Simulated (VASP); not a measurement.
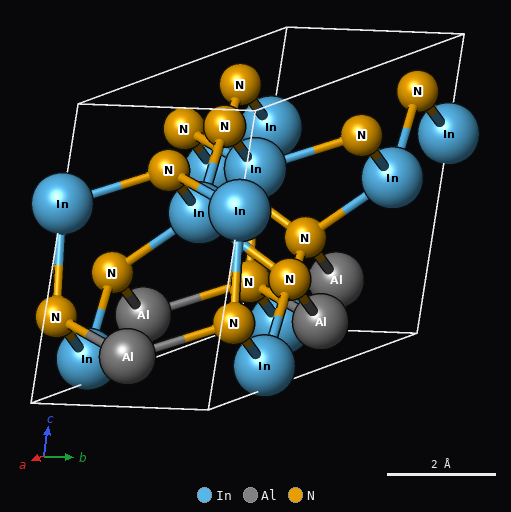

A crystal of AlIn₃N₄ (a generated structure, set up in Cm), before the relaxation. A ball-and-stick model of the conventional cell (2 times the calculation's cell), seen slightly off an axis. Lengths and directions refer to the drawn axes.

The run lets cell and atoms move.

The calculation used Kohn-Sham DFT of a periodic cell, LDA, VASP PAW LDA potentials, recommended (VASP 6.6.1).

The input:
```
SYSTEM = AlIn3N4
PREC = Accurate ; ENCUT = 300
EDIFF = 1E-6 ; ISMEAR = 0
SIGMA = 0.02 ; LREAL = .False.
LASPH = .True. ; NELM = 100
ALGO = Fast ; ISIF = 3
LWAVE = .False. ; LCHARG = .False.
GGA = CA ; IBRION = 2
NSW = 40 ; EDIFFG = -0.005
KPAR = 2
```

Launched with:
```bash
cat potpaw_LDA.64/In_d/POTCAR potpaw_LDA.64/Al/POTCAR potpaw_LDA.64/N/POTCAR > POTCAR
mpirun -np 2 vasp_std > vasp.out
```

The structure:
```xyz
8
Lattice="-3.4512 0.0000 0.0000 0.0000 5.9776 0.0000 1.7256 -2.9888 -5.5342" Properties=species:S:1:pos:R:3 pbc="T T T"
In   -1.7256    0.9963   -2.7711
In    0.0000    3.9851   -2.7711
In    0.0000    1.9925   -0.0039
Al   -1.7256    4.9813   -0.0039
N    -1.7256    0.9963   -0.6602
N     0.0000    3.9850   -0.6602
N    -1.7256   -0.9963   -3.4273
N     0.0000    1.9925   -3.4273
```

Q: Predict the outcome.

A: After 39 geometry steps the energy has fallen by 197 meV per atom. The largest force component goes from 2.4 to 0.003 eV/Å. Pressure: −18.56 GPa at the start and −0.04 GPa at the end. The atom that moves furthest relative to the cell is an N atom (0.21 Å along [2 0 −1]). By element the largest moves are N 0.21 Å, In 0.11 Å, Al 0.02 Å. Cell: a 12.579 → 12.239 Å (−2.7 %), b 3.451 → 3.312 Å (−4.0 %), c 5.978 → 5.757 Å (−3.7 %). Volume −10.0 %. Near-neighbour distances that change, for instance: Al–N 2.111 → 1.853 Å, Al–N 2.098 → 1.862 Å, Al–N 2.098 → 1.922 Å, In–N 2.111 → 2.053 Å. Bond angles that change, for instance: N–In–N 108.2° → 120.8°, In–N–In 108.2° → 98.6°, In–N–Al 108.2° → 117.8°. The space group stays Cm (No. 8). At step 1 the optimiser overshot: the energy rose above the start, and later steps came back. The volume changes by over a tenth within one run on a fixed set of plane waves, so the end point should be relaxed again from the new cell.

After the run, drawn alike:

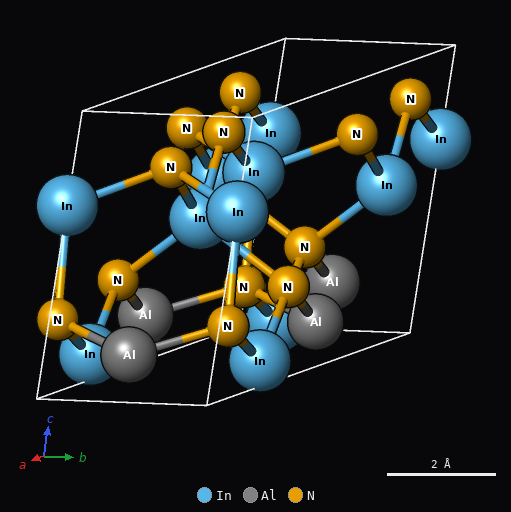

The LDA cell relaxation behind this (8 atoms in its input) needed 15 min of wall time on 2 MPI ranks of Intel Xeon Platinum 8488C (Sapphire Rapids). The host was shared with other jobs.

Refining the calculation:

A setting needs another look in the VASP run above. ENCUT = 300 eV lies below the default cutoff (ENMAX) of the N potential. An incomplete basis shows most in the stress, where it acts as a false pressure (Pulay stress), and so also in a relaxed cell. The usual choice for stresses is about 1.3 times the largest ENMAX.

The run was repeated with this line in the INCAR, and nothing else changed:

```
ENCUT = 520
```

|  | first run | second run |
| --- | --- | --- |
| relaxed volume per atom (Å³) | 12.84 | 13.77 |
| relaxed length of the first cell vector (Å) | 3.312 | 3.390 |
| relaxed length of the second cell vector (Å) | 5.757 | 5.888 |
| relaxed length of the third cell vector (Å) | 6.340 | 6.494 |
| gap on the k mesh (eV) | 0.66 | 0.49 |

With the change the relaxed volume per atom grows by 0.93 Å³ (7.2 %) and the gap falls by 0.17 eV. As far as this setting goes, the second run's values are the better ones. The other settings and the input cell are as before, and weren't tested. The table's cell vectors are those of the input file, which needn't be the axes named or drawn above.

Both runs used VASP 6.6.1, the later one in a build with local bug fixes that don't change this comparison. The second took 16 min on one core of an Intel Xeon 6975P-C, on a shared host.
